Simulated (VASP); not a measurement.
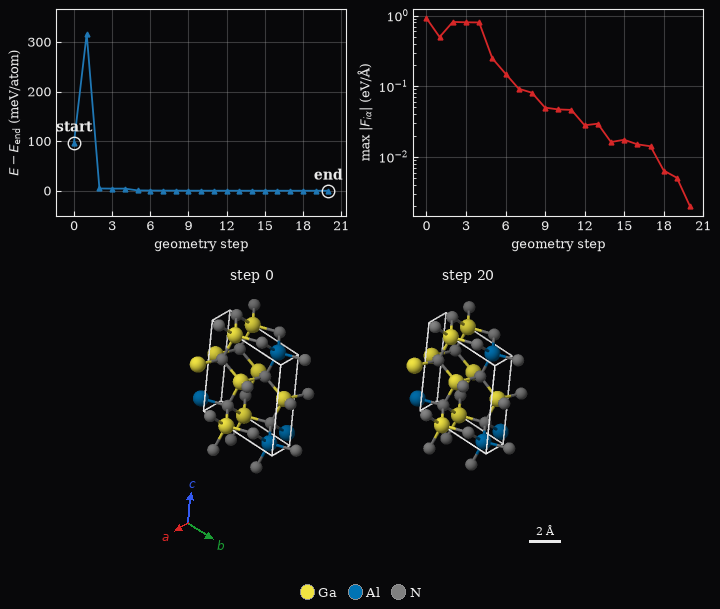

First and last geometry of a relaxation of crystalline AlGa3N4 (a generated structure, set up in Cm), with the history of the run. A ball-and-stick model of the cell of the calculation, seen slightly off an axis.

The run lets cell and atoms move.

All numbers below come from VASP 6.6.1, Kohn-Sham DFT of a periodic cell, LDA, VASP PAW LDA potentials, recommended.

Input file:
```
SYSTEM = AlGa3N4
PREC     = Accurate       ! precision mode
ENCUT    = 300            ! plane-wave cutoff, eV
EDIFF    = 1E-6           ! SCF threshold, eV
ISMEAR   = 0              ! smearing method
SIGMA    = 0.02           ! smearing width, eV
LREAL    = .FALSE.        ! projectors in reciprocal space
LASPH    = .TRUE.         ! aspherical terms in the spheres
NELM     = 80             ! most SCF steps
ALGO     = Normal         ! electronic algorithm
ISIF     = 3              ! what is computed and relaxed
LWAVE    = .FALSE.        ! write WAVECAR
LCHARG   = .FALSE.        ! write CHGCAR
IBRION   = 2              ! ionic algorithm
NSW      = 60             ! ionic steps
EDIFFG   = -0.005         ! ionic threshold
KPAR     = 2
```

Run as
```bash
cat potpaw_LDA.64/Ga_d/POTCAR potpaw_LDA.64/Al/POTCAR potpaw_LDA.64/N/POTCAR > POTCAR
mpirun -np 2 vasp_std > vasp.out
```

**What do the curves and the structures tell?**

It converged. The energy falls by 97.1 meV per atom in 20 geometry steps. The largest force component goes from 0.92 to 0.002 eV/Å. The pressure goes from −25.44 to −0.04 GPa. The atom that moves furthest relative to the cell is an N atom (0.051 Å along [1 1 2]). Largest moves by element: N 0.051 Å, Ga 0.025 Å, Al 0.001 Å. The drawn cell changes as follows: a 3.186 → 3.076 Å (−3.5 %), b 5.518 → 5.318 Å (−3.6 %), c 6.021 → 5.851 Å (−2.8 %), α 117.3° → 117.0°, β 105.3° → 105.2°; the volume changes by −9.3 %. Near-neighbour distances that change, for instance: Al–N 1.949 → 1.848 Å, Ga–N 1.937 → 1.880 Å, Ga–N 1.949 → 1.893 Å. Among the angles between lasting bonds that change: N–Ga–N 108.2° → 111.8°, Ga–N–Al 108.2° → 110.7°, N–Ga–N 108.2° → 110.5°. The space group stays Cm (No. 8). At step 1 the optimiser overshot: the energy rose above the start, and the next steps came back. It ran on 2 threads of Intel(R) Xeon(R) Platinum 8259CL CPU @ 2.50GHz (Skylake/Cascade Lake) (shared host).

Time and hardware: the LDA cell relaxation behind this (8 atoms in its input) took 2.8 min on 2 MPI ranks of Intel Xeon Platinum 8259CL (Skylake/Cascade Lake). The machine was shared with other jobs, which can slow a run.

Follow-up:

There is a fault in the input of the VASP run above. ENCUT = 300 eV lies below the default cutoff (ENMAX) of the N potential. An incomplete basis shows most in the stress, where it acts as a false pressure (Pulay stress), and so also in a relaxed cell. The usual choice for stresses is about 1.3 times the largest ENMAX.

So the calculation was run again with this line in the INCAR, and nothing else changed:

```
ENCUT = 520
```

|  | first run | second run |
| --- | --- | --- |
| relaxed volume per atom (Å³) | 10.18 | 10.90 |
| relaxed length of the first cell vector (Å) | 3.076 | 3.145 |
| relaxed length of the second cell vector (Å) | 5.318 | 5.432 |
| relaxed length of the third cell vector (Å) | 5.851 | 5.991 |
| gap on the k mesh (eV) | 3.03 | 2.61 |

With the change the relaxed volume per atom grows by 0.72 Å³ (7.1 %) and the gap falls by 0.42 eV. As far as this setting goes, the second run's values are the better ones. The other settings and the input cell are as before, and weren't tested. The table's cell vectors are those of the input file, which needn't be the axes named or drawn above.

Both runs used VASP 6.6.1, the later one in a build with local bug fixes that don't change this comparison. The second took 273 s on one core of an Intel Xeon 6975P-C, on a shared host.
